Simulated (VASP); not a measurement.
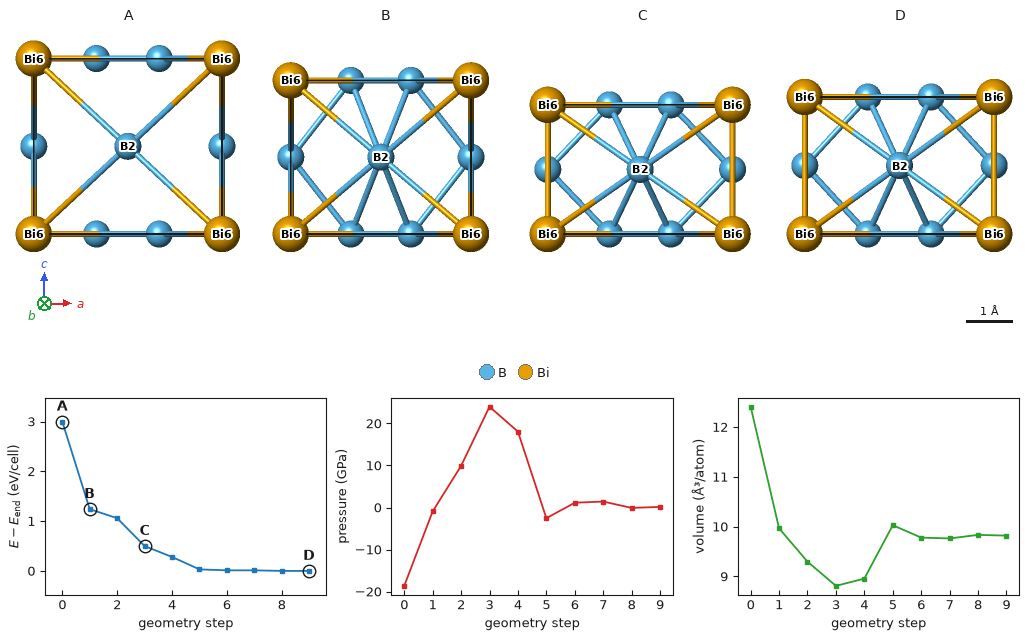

Frames of a relaxation of a crystal of BiB₅ (a generated structure, set up in P6/mmm), marked on the history of the run. Style: ball-and-stick. Shown: the cell of the calculation, along the b axis.

The run lets cell and atoms move.

The calculation used Kohn-Sham DFT of a periodic cell, PBE, VASP PAW PBE potentials, recommended (VASP).

Input
```
SYSTEM = BiB5
  PREC = Accurate
  ENCUT = 600
  EDIFF = 1E-6
  ISMEAR = 0
  SIGMA = 0.1
  LREAL = .FALSE.
  LASPH = .TRUE.
  NELM = 80
  ALGO = Fast
  ISIF = 3
  LWAVE = .FALSE.
  LCHARG = .FALSE.
  GGA = PE
  IBRION = 2
  NSW = 90
  EDIFFG = -0.04
```

Command:
```bash
cat potpaw_PBE.64/B/POTCAR potpaw_PBE.64/Bi_d/POTCAR > POTCAR
mpirun -np 1 vasp_std > vasp.out
```

> Describe the path.

Over 9 geometry steps the energy falls by 2.998 eV per cell of the calculation. All forces vanish by symmetry, so only the cell relaxes. Pressure: −18.64 GPa at the start and 0.15 GPa at the end. No atom moves by more than 0.005 Å relative to the cell. The volume changes by −20.9 %, with a = b 4.739 → 4.771 Å (+0.7 %), c 3.828 → 2.989 Å (−21.9 %). Some distances before and after: Bi–Bi 3.828 → 2.989 Å, B–B 2.353 → 2.032 Å, B–Bi 3.046 → 2.815 Å, B–Bi 2.736 → 2.754 Å. The space group stays P6/mmm (No. 191). The volume changes by over a tenth within one run on a fixed set of plane waves, so the end point should be relaxed again from the new cell. From step 0 to 1: volume −19.7 %, energy −1.757 eV per cell of the calculation. From step 1 to 3: volume −11.6 %, energy −0.741 eV per cell of the calculation. From step 3 to 9: volume +11.5 %, energy −0.500 eV per cell of the calculation.

```csv
step,"E − E(0), meV/atom","pressure, GPa","volume, Å³/atom"
0,0.00,-18.64,12.409
1,-292.80,-0.92,9.966
2,-323.11,9.91,9.297
3,-416.24,23.98,8.811
4,-452.78,18.06,8.957
5,-494.35,-2.53,10.029
6,-497.63,1.14,9.780
7,-497.62,1.42,9.763
8,-499.45,-0.09,9.835
9,-499.61,0.15,9.820
```

Cost: the PBE cell relaxation behind this (6 atoms in its input) took 4.2 min on one MPI rank of Intel Xeon Platinum 8488C (Sapphire Rapids). The host was shared, so the time is rough.

Follow-up:

The output of the VASP run above holds a warning:

```
Your highest band is occupied at some k-points! Unless you are
performing a calculation for an insulator or semiconductor, without
unoccupied bands, you have included TOO FEW BANDS!! Please increase
the parameter NBANDS in file INCAR to ensure that the highest band
is unoccupied at all k-points. It is always recommended to include
a few unoccupied bands to accelerate the convergence of
molecular-dynamics runs (even for insulators or semiconductors),
since the presence of unoccupied bands improves wavefunction
prediction and helps to suppress 'band-crossings'.
```

With 19 bands the highest one wasn't always empty. A run without an empty band can't tell whether further states should be occupied, and if they should, its results are off.

The run was repeated with this line in the INCAR, and nothing else changed:

```
NBANDS = 27
```

The warning no longer appears.

|  | first run | second run |
| --- | --- | --- |
| relaxed volume per atom (Å³) | 9.82 | 9.84 |
| relaxed length of the first cell vector (Å) | 4.771 | 4.774 |
| relaxed length of the third cell vector (Å) | 2.989 | 2.990 |

Here the values hardly move, which could only be known by checking.

Both runs used VASP 6.6.1, the later one in a build with local bug fixes. The second took 294 s on one core of an Intel Xeon Platinum 8259CL, on a shared host.
